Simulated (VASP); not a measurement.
# Geometry relaxation of GeSi3 (part 1 of 3)

GeSi3 (P6/mmm, 4 atoms in the cell), computed with Kohn-Sham DFT of a periodic cell, RPBE, VASP PAW PBE potentials, recommended, no spin polarisation (VASP 6.6.1).

The structure was built on a prototype by a generator; it need not be a known phase.

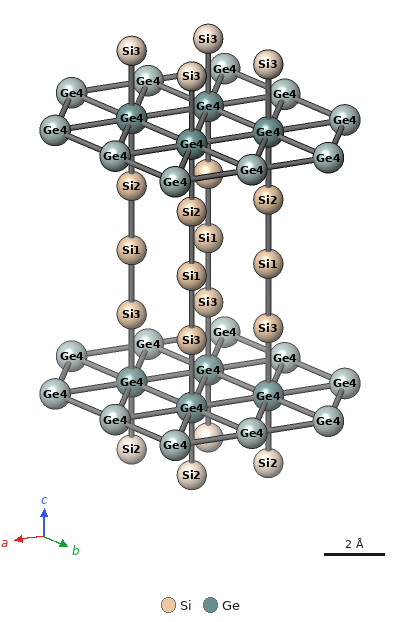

Figure 1. The input geometry (ball-and-stick view of the cell of the calculation, seen at an oblique angle; neighbours outside the cell are drawn fainter; atoms are numbered from 1 in the order of the input).

## INCAR
```
  PREC = Accurate
  ENCUT = 600
  EDIFF = 1E-6
  ISMEAR = 0
  SIGMA = 0.05
  LREAL = False
  LASPH = True
  NELM = 60
  ALGO = Normal
  ISIF = 3
  LWAVE = False
  LCHARG = False
  GGA = RP
  IBRION = 2
  NSW = 60
  EDIFFG = -0.01
```

## KPOINTS
```
regular mesh
0
Gamma
  11 11 3
```

## POSCAR
```
Si3Ge
1.0
    2.7150000000      0.0000000000      0.0000000000
   -1.3575000000      2.3512600000      0.0000000000
    0.0000000000      0.0000000000     10.1106100000
Si Ge
3 1
Direct
    0.0000000000      0.0000000000      0.5000000000
    0.0000000000      0.0000000000      0.7435600000
    0.0000000000      0.0000000000      0.2564400000
    0.0000000000      0.0000000000      0.0000000000
```

Hardware: 1 thread of Intel Xeon @ 2.50GHz (Skylake/Cascade Lake), 64 GiB of memory available, shared host.

Command:
```bash
cat potpaw_PBE.64/Si/POTCAR potpaw_PBE.64/Ge_d/POTCAR > POTCAR
mpirun -np 1 vasp_std > vasp.out
```

## OSZICAR
```
N       E                     dE             d eps       ncg     rms          rms(c)
DAV:   1     0.146899709935E+03    0.14690E+03   -0.13650E+04  1158   0.296E+03
DAV:   2    -0.334332509653E+00   -0.14723E+03   -0.14459E+03  1184   0.549E+02
DAV:   3    -0.175936717178E+02   -0.17259E+02   -0.16624E+02  1460   0.116E+02
DAV:   4    -0.181690442159E+02   -0.57537E+00   -0.53296E+00  1431   0.193E+01
DAV:   5    -0.181890776506E+02   -0.20033E-01   -0.19266E-01  1535   0.313E+00    0.592E+00
DAV:   6    -0.181386050261E+02    0.50473E-01   -0.32056E-01  1629   0.470E+00    0.345E+00
DAV:   7    -0.181257251833E+02    0.12880E-01   -0.98803E-02  1612   0.186E+00    0.908E-01
DAV:   8    -0.181232077621E+02    0.25174E-02   -0.25059E-02  1586   0.105E+00    0.327E-01
DAV:   9    -0.181233660168E+02   -0.15825E-03   -0.22646E-03  1509   0.301E-01    0.287E-01
DAV:  10    -0.181234190738E+02   -0.53057E-04   -0.17884E-04  1461   0.151E-01    0.118E-01
DAV:  11    -0.181234537774E+02   -0.34704E-04   -0.97030E-05  1419   0.913E-02    0.128E-02
DAV:  12    -0.181234529738E+02    0.80361E-06   -0.76864E-06  1496   0.345E-02
   1 F= -.18123453E+02 E0= -.18122710E+02  d E =-.181235E+02
       N       E                     dE             d eps       ncg     rms          rms(c)
DAV:   1    -0.183612330758E+02   -0.23778E+00   -0.43138E+00  1386   0.277E+01    0.251E+00
DAV:   2    -0.182024773828E+02    0.15876E+00   -0.39175E-01  1576   0.832E+00    0.146E+00
DAV:   3    -0.181451983507E+02    0.57279E-01   -0.10854E-01  1479   0.346E+00    0.522E-01
DAV:   4    -0.181378323224E+02    0.73660E-02   -0.17969E-02  1687   0.135E+00    0.137E-01
DAV:   5    -0.181375634140E+02    0.26891E-03   -0.21350E-03  1426   0.568E-01    0.952E-02
DAV:   6    -0.181374692194E+02    0.94195E-04   -0.23469E-04  1486   0.236E-01    0.299E-02
DAV:   7    -0.181374649506E+02    0.42689E-05   -0.25146E-05  1633   0.401E-02    0.844E-03
DAV:   8    -0.181374642383E+02    0.71227E-06   -0.42726E-06  1310   0.210E-02
   2 F= -.18137464E+02 E0= -.18135735E+02  d E =-.140113E-01
       N       E                     dE             d eps       ncg     rms          rms(c)
DAV:   1    -0.181739383901E+02   -0.36473E-01   -0.56788E-01  1408   0.935E+00    0.935E-01
DAV:   2    -0.181515068898E+02    0.22432E-01   -0.57769E-02  1599   0.337E+00    0.543E-01
DAV:   3    -0.181443627383E+02    0.71442E-02   -0.14073E-02  1614   0.128E+00    0.231E-01
DAV:   4    -0.181429870271E+02    0.13757E-02   -0.30782E-03  1535   0.655E-01    0.555E-02
DAV:   5    -0.181429680517E+02    0.18975E-04   -0.37983E-04  1488   0.206E-01    0.385E-02
DAV:   6    -0.181429608641E+02    0.71876E-05   -0.39955E-05  1476   0.101E-01    0.129E-02
DAV:   7    -0.181429615619E+02   -0.69780E-06   -0.34844E-06  1312   0.264E-02
   3 F= -.18142962E+02 E0= -.18142085E+02  d E =-.195086E-01
       N       E                     dE             d eps       ncg     rms          rms(c)
DAV:   1    -0.181429973999E+02   -0.36536E-04   -0.65109E-04  1404   0.324E-01    0.317E-02
DAV:   2    -0.181429722527E+02    0.25147E-04   -0.60574E-05  1565   0.111E-01    0.181E-02
DAV:   3    -0.181429639009E+02    0.83518E-05   -0.16784E-05  1537   0.457E-02    0.733E-03
DAV:   4    -0.181429628000E+02    0.11009E-05   -0.30775E-06  1011   0.199E-02    0.177E-03
DAV:   5    -0.181429629212E+02   -0.12122E-06   -0.57799E-07   584   0.944E-03
   4 F= -.18142963E+02 E0= -.18142111E+02  d E =-.195099E-01
       N       E                     dE             d eps       ncg     rms          rms(c)
DAV:   1    -0.181442476725E+02   -0.12849E-02   -0.20649E-02  1418   0.245E+00    0.201E-01
DAV:   2    -0.181434436437E+02    0.80403E-03   -0.13768E-03  1541   0.692E-01    0.105E-01
DAV:   3    -0.181431555654E+02    0.28808E-03   -0.51651E-04  1532   0.378E-01    0.220E-02
DAV:   4    -0.181431425377E+02    0.13028E-04   -0.34280E-05  1489   0.685E-02    0.136E-02
DAV:   5    -0.181431373702E+02    0.51675E-05   -0.57661E-06   980   0.388E-02    0.821E-03
DAV:   6    -0.181431362257E+02    0.11444E-05   -0.20952E-06   791   0.221E-02    0.945E-04
DAV:   7    -0.181431362479E+02   -0.22117E-07   -0.49100E-07   574   0.109E-02
   5 F= -.18143136E+02 E0= -.18142347E+02  d E =-.173327E-03
       N       E                     dE             d eps       ncg     rms          rms(c)
DAV:   1    -0.181431445045E+02   -0.82787E-05   -0.16450E-04  1421   0.219E-01    0.178E-02
DAV:   2    -0.181431380591E+02    0.64454E-05   -0.11155E-05  1456   0.626E-02    0.921E-03
DAV:   3    -0.181431357483E+02    0.23107E-05   -0.38361E-06   890   0.340E-02    0.197E-03
DAV:   4    -0.181431355834E+02    0.16497E-06   -0.48830E-07   618   0.900E-03
   6 F= -.18143136E+02 E0= -.18142351E+02  d E =-.172662E-03
       N       E                     dE             d eps       ncg     rms          rms(c)
DAV:   1    -0.181431410007E+02   -0.52523E-05   -0.92028E-05  1430   0.162E-01    0.136E-02
DAV:   2    -0.181431373545E+02    0.36462E-05   -0.60280E-06  1065   0.475E-02    0.704E-03
DAV:   3    -0.181431360686E+02    0.12859E-05   -0.27200E-06   916   0.266E-02    0.139E-03
DAV:   4    -0.181431361133E+02   -0.44710E-07   -0.31977E-07   586   0.828E-03
   7 F= -.18143136E+02 E0= -.18142348E+02  d E =-.173192E-03
       N       E                     dE             d eps       ncg     rms          rms(c)
DAV:   1    -0.181431373487E+02   -0.12801E-05   -0.22902E-05  1403   0.805E-02    0.684E-03
DAV:   2    -0.181431364140E+02    0.93468E-06   -0.14572E-06   613   0.239E-02
   8 F= -.18143136E+02 E0= -.18142350E+02  d E =-.173493E-03
       N       E                     dE             d eps       ncg     rms          rms(c)
DAV:   1    -0.181432131559E+02   -0.75807E-04   -0.15450E-03  1158   0.269E-01    0.252E-02
DAV:   2    -0.181432065968E+02    0.65592E-05   -0.79360E-05  1483   0.875E-02    0.146E-02
DAV:   3    -0.181432001760E+02    0.64208E-05   -0.11991E-05  1392   0.423E-02    0.451E-03
DAV:   4    -0.181431997197E+02    0.45628E-06   -0.20981E-06   928   0.148E-02
   9 F= -.18143200E+02 E0= -.18142409E+02  d E =-.633057E-04
       N       E                     dE             d eps       ncg     rms          rms(c)
DAV:   1    -0.181432415690E+02   -0.41393E-04   -0.20423E-03  1156   0.307E-01    0.294E-02
DAV:   2    -0.181432332690E+02    0.83000E-05   -0.10540E-04  1475   0.101E-01    0.170E-02
DAV:   3    -0.181432248866E+02    0.83825E-05   -0.15794E-05  1416   0.482E-02    0.513E-03
DAV:   4    -0.181432243745E+02    0.51205E-06   -0.30531E-06  1163   0.169E-02
  10 F= -.18143224E+02 E0= -.18142429E+02  d E =-.879606E-04
```

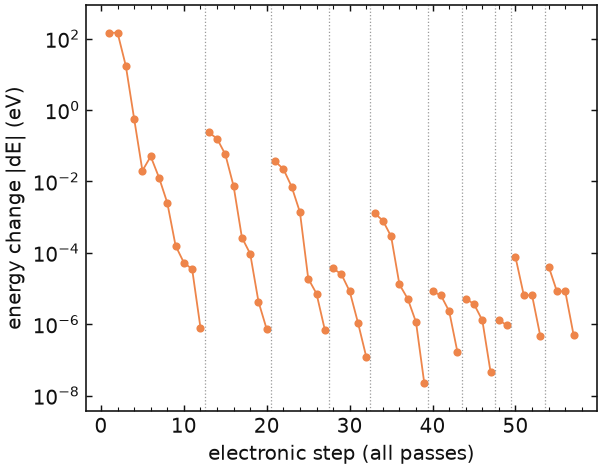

Figure 2. Convergence of the self-consistent field: energy change |dE| against the electronic step. Each stretch between dotted lines is the SCF of one geometry step of a relaxation. The 10 ionic steps take 2 to 12 electronic steps each. The density is held fixed in the first few steps, and dE rises again when its update begins.

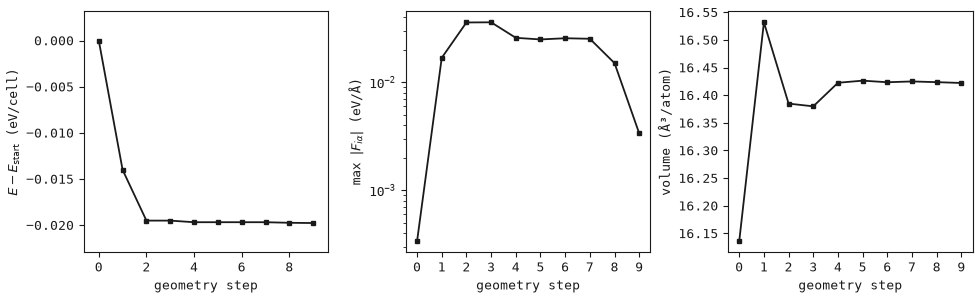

Figure 3. Progress of the relaxation, step by step (steps are counted from 0).

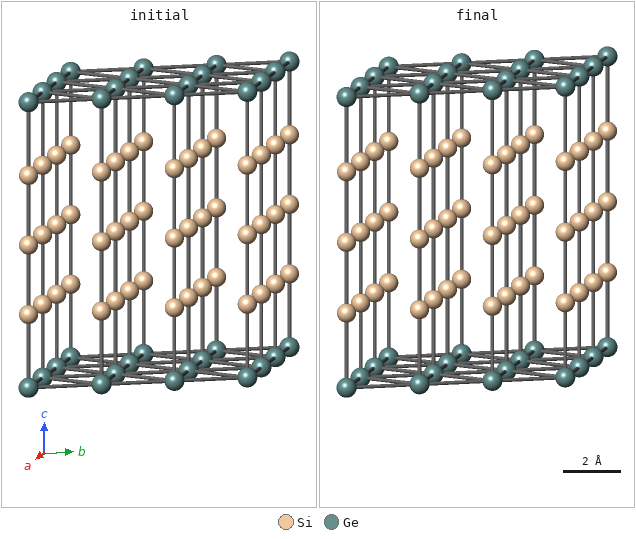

Figure 4. Before (left) and after (right) the relaxation, at one scale (ball-and-stick view of the cell of the calculation, repeated 3 × 3 × 1, seen slightly off an axis). Over 9 geometry steps the energy falls by 19.8 meV per cell of the calculation. Largest force component: 0.00034 eV/Å at the start, 0.0034 eV/Å at the end. The largest moves relative to the cell, 0.005 Å, are those of Si2 and Si3. Ge stays in place. The drawn cell changes as follows: a = b stay at 2.715 Å, c 10.111 → 10.293 Å (+1.8 %); the volume changes by +1.8 %. Among the contacts that change: Si2–Ge4 2.593 → 2.644 Å, Si1–Si2 2.463 → 2.502 Å. The space group stays P6/mmm (No. 191). (Atoms are counted from 1 in the order of the input.)

## Parts of OUTCAR
```
PREC = Accurate
   ENCUT = 600
   EDIFF = 1E-6
   ISMEAR = 0
   LREAL = False
   LASPH = True
   NELM = 60
   ISIF = 3
   GGA = RP
   IBRION = 2
   NSW = 60
   EDIFFG = -0.01

 ion  position               nearest neighbor table
   1  0.000  0.000  0.500-   2 2.46   3 2.46
   2  0.000  0.000  0.744-   1 2.46   4 2.59
   3  0.000  0.000  0.256-   1 2.46   4 2.59
   4  0.000  0.000  0.000-   2 2.59   3 2.59

  LATTYP: Found a hexagonal cell.
 ALAT       =     2.7150000000
 C/A-ratio  =     3.7239815838

  Lattice vectors:

 A1 = (   2.7150000000,   0.0000000000,   0.0000000000)
 A2 = (  -1.3575000000,   2.3512600000,   0.0000000000)
 A3 = (   0.0000000000,   0.0000000000,  10.1106100000)

Analysis of symmetry for initial positions (statically):
=====================================================================
 Subroutine PRICEL returns:
 Original cell was already a primitive cell.

 Routine SETGRP: Setting up the symmetry group for a
 hexagonal supercell.

 Subroutine GETGRP returns: Found 24 space group operations
 (whereof 24 operations were pure point group operations)
 out of a pool of 24 trial point group operations.

The static configuration has the point symmetry D_6h.

Analysis of symmetry for dynamics (positions and initial velocities):
=====================================================================
 Subroutine PRICEL returns:
 Original cell was already a primitive cell.

 Routine SETGRP: Setting up the symmetry group for a
 hexagonal supercell.

 Subroutine GETGRP returns: Found 24 space group operations
 (whereof 24 operations were pure point group operations)
 out of a pool of 24 trial point group operations.

The dynamic configuration has the point symmetry D_6h.

 Subroutine INISYM returns: Found 24 space group operations
 (whereof 24 operations are pure point group operations),
 and found     1 'primitive' translations

----------------------------------------------------------------------------------------

                                     Primitive cell

  volume of cell :      64.5428

  direct lattice vectors                    reciprocal lattice vectors
     2.715000000  0.000000000  0.000000000     0.368324125  0.212651940  0.000000000
    -1.357500000  2.351260000  0.000000000     0.000000000  0.425303880  0.000000000
     0.000000000  0.000000000 10.110610000     0.000000000  0.000000000  0.098906001

  length of vectors
     2.715000000  2.715000891 10.110610000     0.425304019  0.425303880  0.098906001

  position of ions in fractional coordinates (direct lattice)
     0.000000000  0.000000000  0.500000000
     0.000000000  0.000000000  0.743560000
     0.000000000  0.000000000  0.256440000
     0.000000000  0.000000000  0.000000000

  ion indices of the primitive-cell ions
   primitive index   ion index
                 1           1
                 2           2
                 3           3
                 4           4

----------------------------------------------------------------------------------------

 KPOINTS: regular mesh

Automatic generation of k-mesh.
 Grid dimensions read from file:
 generate k-points for:   11   11    3

 Generating k-lattice:

  Cartesian coordinates                     Fractional coordinates (reciprocal lattice)
     0.033484011  0.019331995  0.000000000     0.090909091 -0.000000000  0.000000000
     0.000000000  0.038663989  0.000000000     0.000000000  0.090909091  0.000000000
     0.000000000  0.000000000  0.032968667     0.000000000  0.000000000  0.333333333

  Length of vectors
     0.038664002  0.038663989  0.032968667

  Shift w.r.t. Gamma in fractional coordinates (k-lattice)
     0.000000000  0.000000000  0.000000000

 Subroutine IBZKPT returns following result:
 ===========================================

 Found     32 irreducible k-points:
```

(Continued in part 2 of 3.)

The RPBE cell relaxation behind this (4 atoms in its input) took 2.5 min (wall time) on one MPI rank of Intel Xeon Platinum 8259CL (Skylake/Cascade Lake). The machine was shared with other jobs.

A second look at the settings:

The output of the VASP run above holds a warning:

```
Your highest band is occupied at some k-points! Unless you are
performing a calculation for an insulator or semiconductor, without
unoccupied bands, you have included TOO FEW BANDS!! Please increase
the parameter NBANDS in file INCAR to ensure that the highest band
is unoccupied at all k-points. It is always recommended to include
a few unoccupied bands to accelerate the convergence of
molecular-dynamics runs (even for insulators or semiconductors),
since the presence of unoccupied bands improves wavefunction
prediction and helps to suppress 'band-crossings'.
```

With 17 bands the highest one wasn't always empty. A run without an empty band can't tell whether further states should be occupied, and if they should, its results are off.

So the calculation was run again with this line in the INCAR, and nothing else changed:

```
NBANDS = 24
```

The warning no longer appears.

|  | first run | second run |
| --- | --- | --- |
| energy per atom, σ → 0 (eV) | -4.5356 | -4.5356 |
| relaxed length of the first cell vector (Å) | 2.715 | 2.715 |
| relaxed length of the third cell vector (Å) | 10.293 | 10.291 |

Here the values hardly move, which could only be known by checking. The table's cell vectors are those of the input file, which needn't be the axes named or drawn above.

Both runs used VASP 6.6.1, the later one in a build with local bug fixes. The second took 176 s on one core of an Intel Xeon 6975P-C, on a shared host.
